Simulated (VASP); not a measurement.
# Geometry relaxation, with input and output: CoO (part 3 of 4)

Continued. System: CoO (Fm-3m, 4 atoms in the cell). Method: Kohn-Sham DFT of a periodic cell, PBE, VASP PAW PBE potentials, recommended, spin-polarised (VASP 6.6.1); cutoff 250 eV, 10×10×8 k-mesh, Gaussian smearing of 0.02 eV, collinear spins. The structure derives from an entry of the Crystallography Open Database.

Geometry of the input (Å; fractional positions):
```
0.0000  2.1315  -2.1315
0.0000  2.1315  2.1315
4.2630  0.0000  0.0000
Co 0.0000  0.0000  0.0000
Co 0.5000  0.5000  0.5000
O  0.0000  1.0000  0.5000
O  0.5000  1.5000  1.0000
```

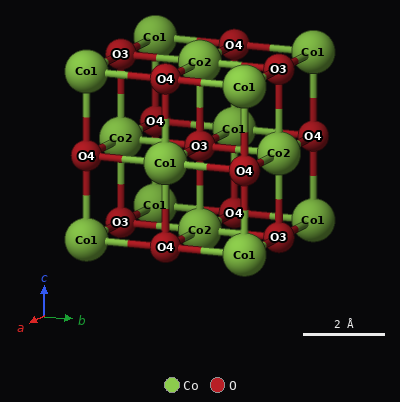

**Figure 1.** The structure as given in the input (ball-and-stick view of the cell 2 times as large as that of the calculation, set on its symmetry axes, seen slightly off an axis; atoms are numbered from 1 in the order of the input).

Parts of OUTCAR, continued
```
 k-point     3 :       0.2000    0.0000    0.0000
  band No.  band energies     occupation
      1     -12.3769      1.00000
      2     -11.3856      1.00000
      3       1.3224      1.00000
      4       2.1202      1.00000
      5       2.8052      1.00000
      6       3.0847      1.00000
      7       3.8208      1.00000
      8       4.1374      1.00000
      9       4.9024      1.00000
     10       5.6779      1.00000
     11       5.7251      1.00000
     12       6.0358      1.00000
     13       6.3826      1.00000
     14       6.9570      1.00000
     15       7.4861      1.00000
     16       7.5963      1.00000
     17       8.7488      0.00000
     18       8.8916      0.00000
     19      10.5136      0.00000

 k-point     4 :       0.3000    0.0000    0.0000
  band No.  band energies     occupation
      1     -12.1061      1.00000
      2     -11.3517      1.00000
      3       1.3068      1.00000
      4       1.6997      1.00000
      5       2.1489      1.00000
      6       2.3974      1.00000
      7       3.4486      1.00000
      8       3.5836      1.00000
      9       5.2081      1.00000
     10       5.7473      1.00000
     11       5.9175      1.00000
     12       6.2475      1.00000
     13       7.1775      1.00000
     14       7.3943      1.00000
     15       7.4529      1.00000
     16       7.6645      1.00000
     17       8.8266      0.00000
     18       9.5910      0.00000
     19      11.9196      0.00000

 k-point     5 :       0.4000    0.0000    0.0000
  band No.  band energies     occupation
      1     -11.8270      1.00000
      2     -11.4055      1.00000
      3       0.7847      1.00000
      4       1.3702      1.00000
      5       2.0115      1.00000
      6       2.1455      1.00000
      7       3.0479      1.00000
      8       3.2301      1.00000
      9       5.4046      1.00000
     10       5.8065      1.00000
     11       6.0583      1.00000
     12       6.3804      1.00000
     13       7.4189      1.00000
     14       7.7138      1.00000
     15       7.7359      0.99997
     16       7.7451      0.99963
     17       8.8669      0.00000
     18      10.1296      0.00000
     19      13.1879      0.00000

 [... the levels of 18 k-points are left out ...]

 k-point    24 :       0.2000    0.0000    0.1250
  band No.  band energies     occupation
      1     -12.3331      1.00000
      2     -11.4003      1.00000
      3       1.2205      1.00000
      4       2.2223      1.00000
      5       2.8152      1.00000
      6       2.8969      1.00000
      7       3.7554      1.00000
      8       3.8227      1.00000
      9       4.9284      1.00000
     10       5.7523      1.00000
     11       5.8696      1.00000
     12       6.2735      1.00000
     13       6.3667      1.00000
     14       6.9531      1.00000
     15       7.5476      1.00000
     16       7.6119      1.00000
     17       8.8991      0.00000
     18       8.9724      0.00000
     19      10.6859      0.00000

 [... further k-points ...]

------------------------ aborting loop because EDIFF is reached ----------------------------------------

  FORCE on cell =-STRESS in cart. coord.  units (eV):
  Direction    XX          YY          ZZ          XY          YZ          ZX
  --------------------------------------------------------------------------------------
  -------------------------------------------------------------------------------------
  Total      -22.4197779    -23.7854374    -23.7854374      0.0000000      0.0000000     -0.0000000
  in kB     -927.3120147   -983.7975194   -983.7975194      0.0000000      0.0000000     -0.0000000
  external PRESSURE =    -964.9690178 kB  Pullay stress =       0.0000000 kB

 VOLUME and BASIS-vectors are now :
 -----------------------------------------------------------------------------
  energy-cutoff  :      250.00
  volume of cell :       38.74
      direct lattice vectors                 reciprocal lattice vectors
     0.000000000  2.131500000 -2.131500000     0.000000000  0.234576589 -0.234576589
     0.000000000  2.131500000  2.131500000     0.000000000  0.234576589  0.234576589
     4.263000000  0.000000000  0.000000000     0.234576589  0.000000000  0.000000000

 POSITION                                       TOTAL-FORCE (eV/Angst)
 -----------------------------------------------------------------------------------
      0.00000      0.00000      0.00000        -0.000000      0.000000      0.000000
      2.13150      2.13150      0.00000         0.000000     -0.000000     -0.000000
      2.13150      0.00000      0.00000        -0.000000     -0.000000     -0.000000
      0.00000      2.13150      0.00000        -0.000000     -0.000000     -0.000000
 -----------------------------------------------------------------------------------
    total drift:                                0.000000      0.000000      0.000000

  FREE ENERGIE OF THE ION-ELECTRON SYSTEM (eV)
  ---------------------------------------------------
  free  energy   TOTEN  =       -26.5420248035 eV

  energy  without entropy=      -26.5400162770  energy(sigma->0) =      -26.54102054

--------------------------------------- Ionic step        2  -------------------------------------------

 number of electron      29.9999991 magnetization       0.0000000

 number of electron      29.9999991 magnetization      -0.0000000

------------------------ aborting loop because EDIFF is reached ----------------------------------------

  FORCE on cell =-STRESS in cart. coord.  units (eV):
  Direction    XX          YY          ZZ          XY          YZ          ZX
  --------------------------------------------------------------------------------------
  -------------------------------------------------------------------------------------
  Total      123.6868142    138.4027162    138.4027162     -0.0000000      0.0000000     -0.0000000
  in kB    13787.7040323  15428.1254725  15428.1254725     -0.0000000      0.0000000     -0.0000000
  external PRESSURE =   14881.3183258 kB  Pullay stress =       0.0000000 kB

 VOLUME and BASIS-vectors are now :
 -----------------------------------------------------------------------------
  energy-cutoff  :      250.00
  volume of cell :       14.37
      direct lattice vectors                 reciprocal lattice vectors
     0.000000000  1.520040522 -1.520040522    -0.000000000  0.328938599 -0.328938599
     0.000000000  1.520040522  1.520040522     0.000000000  0.328938599  0.328938599
     3.110295892  0.000000000 -0.000000000     0.321512819  0.000000000  0.000000000

 POSITION                                       TOTAL-FORCE (eV/Angst)
 -----------------------------------------------------------------------------------
      3.11030      1.52004     -1.52004        -0.000000      0.000000      0.000000
      1.55515      1.52004     -0.00000         0.000000     -0.000000      0.000000
      1.55515      1.52004      1.52004         0.000000     -0.000000     -0.000000
      3.11030      1.52004     -0.00000         0.000000      0.000000      0.000000
 -----------------------------------------------------------------------------------
    total drift:                                0.000000      0.000000      0.000000

  FREE ENERGIE OF THE ION-ELECTRON SYSTEM (eV)
  ---------------------------------------------------
  free  energy   TOTEN  =         9.8043176673 eV

  energy  without entropy=        9.8045013642  energy(sigma->0) =        9.80440952

--------------------------------------- Ionic step        3  -------------------------------------------

 number of electron      29.9999987 magnetization       0.0000000

 number of electron      29.9999987 magnetization      -0.0000000

------------------------ aborting loop because EDIFF is reached ----------------------------------------

  FORCE on cell =-STRESS in cart. coord.  units (eV):
  Direction    XX          YY          ZZ          XY          YZ          ZX
  --------------------------------------------------------------------------------------
  -------------------------------------------------------------------------------------
  Total       -7.5788730     -6.9576582     -6.9576582     -0.0000000      0.0000000      0.0000000
  in kB     -383.4485826   -352.0185859   -352.0185859     -0.0000000      0.0000000      0.0000000
  external PRESSURE =    -362.4952515 kB  Pullay stress =       0.0000000 kB

 VOLUME and BASIS-vectors are now :
 -----------------------------------------------------------------------------
  energy-cutoff  :      250.00
  volume of cell :       31.67
      direct lattice vectors                 reciprocal lattice vectors
     0.000000000  1.990342157 -1.990342157    -0.000000000  0.251213088 -0.251213088
     0.000000000  1.990342157  1.990342157     0.000000000  0.251213088  0.251213088
     3.996893691  0.000000000 -0.000000000     0.250194295  0.000000000  0.000000000

 POSITION                                       TOTAL-FORCE (eV/Angst)
 -----------------------------------------------------------------------------------
      0.00000      1.99034      1.99034         0.000000      0.000000      0.000000
      1.99845      1.99034     -0.00000        -0.000000     -0.000000      0.000000
      1.99845      1.99034     -1.99034         0.000000     -0.000000      0.000000
      0.00000      1.99034      0.00000         0.000000      0.000000     -0.000000
 -----------------------------------------------------------------------------------
    total drift:                                0.000000      0.000000      0.000000

  FREE ENERGIE OF THE ION-ELECTRON SYSTEM (eV)
  ---------------------------------------------------
  free  energy   TOTEN  =       -29.1293139482 eV

  energy  without entropy=      -29.1283407420  energy(sigma->0) =      -29.12882735

[... ionic steps 4 to 13 ...]

--------------------------------------- Ionic step       14  -------------------------------------------

 number of electron      30.0000053 magnetization      -0.0000000

------------------------ aborting loop because EDIFF is reached ----------------------------------------

  FORCE on cell =-STRESS in cart. coord.  units (eV):
  Direction    XX          YY          ZZ          XY          YZ          ZX
  --------------------------------------------------------------------------------------
  -------------------------------------------------------------------------------------
  Total       -0.0101684     -0.0049623     -0.0049623     -0.0000000      0.0000000      0.0000000
  in kB       -0.5515369     -0.2691546     -0.2691546     -0.0000000      0.0000000      0.0000000
  external PRESSURE =      -0.3632821 kB  Pullay stress =       0.0000000 kB

 VOLUME and BASIS-vectors are now :
 -----------------------------------------------------------------------------
  energy-cutoff  :      250.00
  volume of cell :       29.54
      direct lattice vectors                 reciprocal lattice vectors
    -0.000000000  1.948197791 -1.948197791    -0.000000000  0.256647452 -0.256647452
     0.000000000  1.948197791  1.948197791     0.000000000  0.256647452  0.256647452
     3.891276912 -0.000000000 -0.000000000     0.256985052  0.000000000 -0.000000000

 POSITION                                       TOTAL-FORCE (eV/Angst)
 -----------------------------------------------------------------------------------
      0.00000      0.00000     -0.00000         0.000000     -0.000000     -0.000000
      1.94564      1.94820     -0.00000         0.000000      0.000000      0.000000
      1.94564     -0.00000     -0.00000        -0.000000      0.000000      0.000000
     -0.00000      1.94820     -0.00000        -0.000000      0.000000      0.000000
 -----------------------------------------------------------------------------------
    total drift:                                0.000000      0.000000      0.000000

  FREE ENERGIE OF THE ION-ELECTRON SYSTEM (eV)
  ---------------------------------------------------
  free  energy   TOTEN  =       -29.3822378898 eV

  energy  without entropy=      -29.3813654489  energy(sigma->0) =      -29.38180167

--------------------------------------- Ionic step       15  -------------------------------------------

 number of electron      30.0000053 magnetization       0.0000000

 number of electron      30.0000053 magnetization      -0.0000000

------------------------ aborting loop because EDIFF is reached ----------------------------------------

  FORCE on cell =-STRESS in cart. coord.  units (eV):
  Direction    XX          YY          ZZ          XY          YZ          ZX
  --------------------------------------------------------------------------------------
  -------------------------------------------------------------------------------------
  Total       -0.0084905     -0.0055148     -0.0055148     -0.0000000      0.0000000      0.0000000
  in kB       -0.4605285     -0.2991227     -0.2991227     -0.0000000      0.0000000      0.0000000
  external PRESSURE =      -0.3529246 kB  Pullay stress =       0.0000000 kB

 VOLUME and BASIS-vectors are now :
 -----------------------------------------------------------------------------
  energy-cutoff  :      250.00
  volume of cell :       29.54
      direct lattice vectors                 reciprocal lattice vectors
    -0.000000000  1.948209229 -1.948209229    -0.000000000  0.256645946 -0.256645946
    -0.000000000  1.948209229  1.948209229     0.000000000  0.256645946  0.256645946
     3.891227368 -0.000000000 -0.000000000     0.256988324  0.000000000 -0.000000000

 POSITION                                       TOTAL-FORCE (eV/Angst)
 -----------------------------------------------------------------------------------
      0.00000      0.00000     -0.00000         0.000000     -0.000000      0.000000
      1.94561      1.94821     -0.00000        -0.000000      0.000000      0.000000
      1.94561     -0.00000     -0.00000         0.000000     -0.000000     -0.000000
     -0.00000      1.94821     -0.00000         0.000000     -0.000000     -0.000000
 -----------------------------------------------------------------------------------
    total drift:                                0.000000      0.000000      0.000000

  FREE ENERGIE OF THE ION-ELECTRON SYSTEM (eV)
  ---------------------------------------------------
  free  energy   TOTEN  =       -29.3822378912 eV

  energy  without entropy=      -29.3813654240  energy(sigma->0) =      -29.38180166

--------------------------------------- Ionic step       16  -------------------------------------------

 number of electron      30.0000053 magnetization       0.0000000

 Free energy of the ion-electron system (eV)
  ---------------------------------------------------
  ext. energy  EPLUGINS =         0.00000000
  ---------------------------------------------------
  free energy    TOTEN  =       -29.38223788 eV

  energy without entropy =      -29.38136543  energy(sigma->0) =      -29.38180166

 E-fermi :  12.1562     XC(G=0): -14.0391

 val. band max:       12.1553758117   @ k =   0.2000   0.1000   0.3750
 cond. band min:      12.1634296829   @ k =   0.0000   0.0000   0.3750
 fundamental gap:      0.0080538712
 Fermi energy:        12.1562176680

 spin component 1
```

(Continued in part 4 of 4.)

Cost: the PBE cell relaxation behind this (4 atoms in its input) took 3.1 min of wall time on one MPI rank of Intel Xeon 6975P-C (Granite Rapids). Launch command: `mpirun -np 1 vasp_std > vasp.out`. The host was shared with other jobs, which can slow a run.

Follow-up:

A setting needs another look in the VASP run above. ENCUT = 250 eV lies below the default cutoff (ENMAX) of the O potential. An incomplete basis shows most in the stress, where it acts as a false pressure (Pulay stress), and so also in a relaxed cell. The usual choice for stresses is about 1.3 times the largest ENMAX.

The run was repeated with this line in the INCAR, and nothing else changed:

```
ENCUT = 520
```

|  | first run | second run |
| --- | --- | --- |
| relaxed volume per atom (Å³) | 7.38 | 9.56 |
| relaxed length of the first cell vector (Å) | 2.755 | 2.911 |
| relaxed length of the third cell vector (Å) | 3.891 | 4.510 |

With the change the relaxed volume per atom grows by 2.18 Å³ (30 %). As far as this setting goes, the second run's values are the better ones. But the second run ends far from its input cell, whose plane waves it kept, so it should be relaxed again from there. The other settings and the input cell are as before, and weren't tested.

Both runs used VASP 6.6.1, the later one in a build with local bug fixes that don't change this comparison. The second took 9.2 min on one core of an Intel Xeon 6975P-C, on a shared host.
